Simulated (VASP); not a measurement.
Geometry relaxation, with input and output: Be4TeSe3 (part 4 of 4)

Be4TeSe3 (8 atoms in the cell); Kohn-Sham DFT of a periodic cell, PBE, VASP PAW PBE potentials, recommended, no spin polarisation (VASP 6.6.1); cutoff 520 eV, 5×5×5 k-mesh, Gaussian smearing of 0.05 eV. The structure was built on a prototype by a generator; it need not be a known phase.

Geometry of the input (Å; fractional positions):
```
-2.6796  2.6687  5.1923
2.6361  -2.5529  5.1126
2.6836  2.5569  -5.1344
Be 0.3487  0.8738  0.9891
Be 0.8657  0.3449  0.9805
Be 0.6444  0.6262  0.5241
Be 0.1132  0.1198  0.4633
Te 0.4709  0.4701  0.9769
Se 0.7607  0.2894  0.5356
Se 0.2581  0.7782  0.5290
Se 0.9709  0.9730  0.9598
```

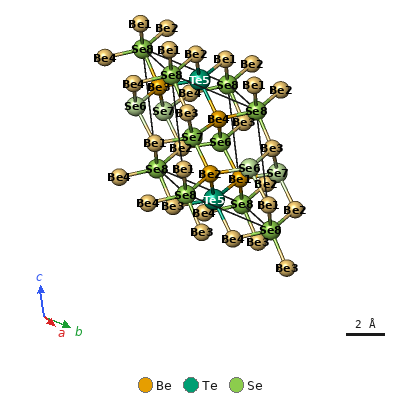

*The geometry at step 13, counting from 0 (ball-and-stick view of the reduced cell, seen slightly off an axis; neighbours outside the cell are drawn fainter; atoms are numbered from 1 in the order of the input).*

Trajectory as extended XYZ, continued
```
8
Lattice="-2.6485 2.6539 5.3022 2.6518 -2.6505 5.3043 2.6522 2.6539 -5.3012" Properties=species:S:1:pos:R:3:forces:R:3 step=10 energy=-34.00839
Be    4.0548    1.2399    1.3497   -0.0198  -0.0143  -0.0017
Be    1.2679    4.0326    1.3445   -0.0428  -0.0221   0.0122
Be    1.3946    1.3666    3.8849    0.0234   0.0064   0.0256
Be    1.2501    1.2203   -1.4029    0.0151   0.0167  -0.0255
Te    2.6500    2.6262   -0.0365    0.0199  -0.0142   0.0357
Se    0.0069    2.6304    2.6218   -0.0107   0.0123  -0.0347
Se    2.6597   -0.0268    2.6204   -0.0130   0.0174  -0.0109
Se    2.6462    2.6248    5.2737    0.0280  -0.0023  -0.0007
8
Lattice="-2.6476 2.6487 5.2990 2.6484 -2.6525 5.3034 2.6528 2.6575 -5.3016" Properties=species:S:1:pos:R:3:forces:R:3 step=11 energy=-34.00881
Be    4.0519    1.2365    1.3454   -0.0194  -0.0079   0.0184
Be    1.2648    4.0289    1.3405   -0.0367  -0.0142   0.0270
Be    1.3953    1.3651    3.8866   -0.0008   0.0001   0.0059
Be    1.2536    1.2253   -1.4068   -0.0116  -0.0032  -0.0139
Te    2.6496    2.6255   -0.0350    0.0334  -0.0021   0.0027
Se    0.0057    2.6271    2.6180   -0.0014   0.0027  -0.0192
Se    2.6556   -0.0267    2.6182   -0.0049   0.0130  -0.0084
Se    2.6460    2.6214    5.2684    0.0414   0.0116  -0.0125
8
Lattice="-2.6545 2.6555 5.3032 2.6522 -2.6563 5.3046 2.6543 2.6559 -5.3043" Properties=species:S:1:pos:R:3:forces:R:3 step=12 energy=-34.00947
Be    4.0523    1.2312    1.3452    0.0021  -0.0068   0.0041
Be    1.2566    4.0296    1.3438    0.0017  -0.0106   0.0032
Be    1.3955    1.3669    3.8921   -0.0055   0.0053  -0.0158
Be    1.2556    1.2274   -1.4110   -0.0064  -0.0024  -0.0094
Te    2.6524    2.6249   -0.0323   -0.0006   0.0134  -0.0037
Se    0.0013    2.6301    2.6179   -0.0011  -0.0159   0.0112
Se    2.6558   -0.0270    2.6178   -0.0127  -0.0044   0.0107
Se    2.6488    2.6239    5.2697    0.0225   0.0214  -0.0002
8
Lattice="-2.6543 2.6553 5.3031 2.6521 -2.6562 5.3046 2.6542 2.6560 -5.3043" Properties=species:S:1:pos:R:3:forces:R:3 step=13 energy=-34.00947
Be    4.0523    1.2314    1.3453    0.0014  -0.0070   0.0040
Be    1.2568    4.0296    1.3437    0.0006  -0.0108   0.0034
Be    1.3955    1.3668    3.8920   -0.0058   0.0051  -0.0157
Be    1.2555    1.2273   -1.4109   -0.0069  -0.0026  -0.0099
Te    2.6523    2.6249   -0.0323    0.0025   0.0136  -0.0033
Se    0.0014    2.6300    2.6179   -0.0014  -0.0157   0.0110
Se    2.6558   -0.0270    2.6178   -0.0130  -0.0042   0.0105
Se    2.6488    2.6239    5.2696    0.0225   0.0216   0.0000
8
Lattice="-2.6540 2.6550 5.3029 2.6520 -2.6561 5.3046 2.6542 2.6560 -5.3041" Properties=species:S:1:pos:R:3:forces:R:3 step=14 energy=-34.00948
Be    4.0522    1.2316    1.3453    0.0008  -0.0074   0.0050
Be    1.2572    4.0296    1.3436   -0.0008  -0.0114   0.0048
Be    1.3955    1.3668    3.8918   -0.0052   0.0045  -0.0143
Be    1.2555    1.2272   -1.4107   -0.0066  -0.0030  -0.0095
Te    2.6522    2.6249   -0.0325    0.0039   0.0127  -0.0027
Se    0.0016    2.6299    2.6179   -0.0042  -0.0125   0.0070
Se    2.6558   -0.0270    2.6178   -0.0124  -0.0038   0.0101
Se    2.6486    2.6238    5.2696    0.0245   0.0210  -0.0003
8
Lattice="-2.6534 2.6562 5.3003 2.6530 -2.6539 5.3010 2.6526 2.6529 -5.2998" Properties=species:S:1:pos:R:3:forces:R:3 step=15 energy=-34.00961
Be    4.0513    1.2295    1.3459    0.0058  -0.0042  -0.0021
Be    1.2551    4.0267    1.3451    0.0096  -0.0038  -0.0025
Be    1.3956    1.3677    3.8900    0.0060   0.0127  -0.0055
Be    1.2547    1.2265   -1.4109    0.0063   0.0069  -0.0023
Te    2.6524    2.6242   -0.0307   -0.0072  -0.0033  -0.0058
Se    0.0010    2.6287    2.6172   -0.0070  -0.0068   0.0065
Se    2.6545   -0.0265    2.6172   -0.0106  -0.0078   0.0065
Se    2.6517    2.6258    5.2673   -0.0028   0.0062   0.0052
```

Summary

- outcome: converged
- space group (tolerance 0.01 Å): P1 (1) → I-42m (121)
- electrons treated: 32
- free energy: −34.0096 eV
- Fermi energy: 4.010 eV
- gap on the k-point mesh: 2.33 eV
- pressure: 0.02 GPa
- final volume: 149.31 Å³
- largest force (length of the vector) at the end: 0.015 eV/Å
- final cell: a = 6.495 Å, b = 6.495 Å, c = 6.493 Å, α = 131.78°, β = 131.75°, γ = 70.61°
- hardware: 2 threads of Intel Xeon (Sapphire Rapids), 256 GiB of memory available, shared host
- wall time: 6.7 min (CPU time 13 min)
- peak memory: 0.28 GiB

Refining the calculation:

The output of the VASP run above holds a warning:

```
You have a (more or less) 'small supercell' and for smaller cells
it is recommended to use the reciprocal-space projection scheme!
The real-space optimization is not efficient for small cells and it
is also less accurate ...
Therefore, set LREAL=.FALSE. in the INCAR file.
```

LREAL = Auto evaluates the projectors on a real-space grid. That approximation is meant to save time in large cells, and LREAL = .FALSE. avoids its error.

So the calculation was run again with this line in the INCAR, all else as before:

```
LREAL = .FALSE.
```

The warning no longer appears.

|  | first run | second run |
| --- | --- | --- |
| energy per atom, σ → 0 (eV) | -4.2512 | -4.2510 |
| relaxed volume per atom (Å³) | 18.66 | 18.69 |
| relaxed length of the first cell vector (Å) | 6.495 | 6.498 |
| relaxed length of the third cell vector (Å) | 6.493 | 6.498 |
| gap on the k mesh (eV) | 2.33 | 2.33 |

Here the values hardly move, which could only be known by checking.

Both runs used VASP 6.6.1, the later one in a build with local bug fixes. The second took 6.9 min on one core of an Intel Xeon 6975P-C, on a shared host.

Launch command:

```sh
cat potpaw_PBE.64/Be/POTCAR potpaw_PBE.64/Te/POTCAR potpaw_PBE.64/Se/POTCAR > POTCAR
mpirun -np 2 vasp_std > vasp.out
```
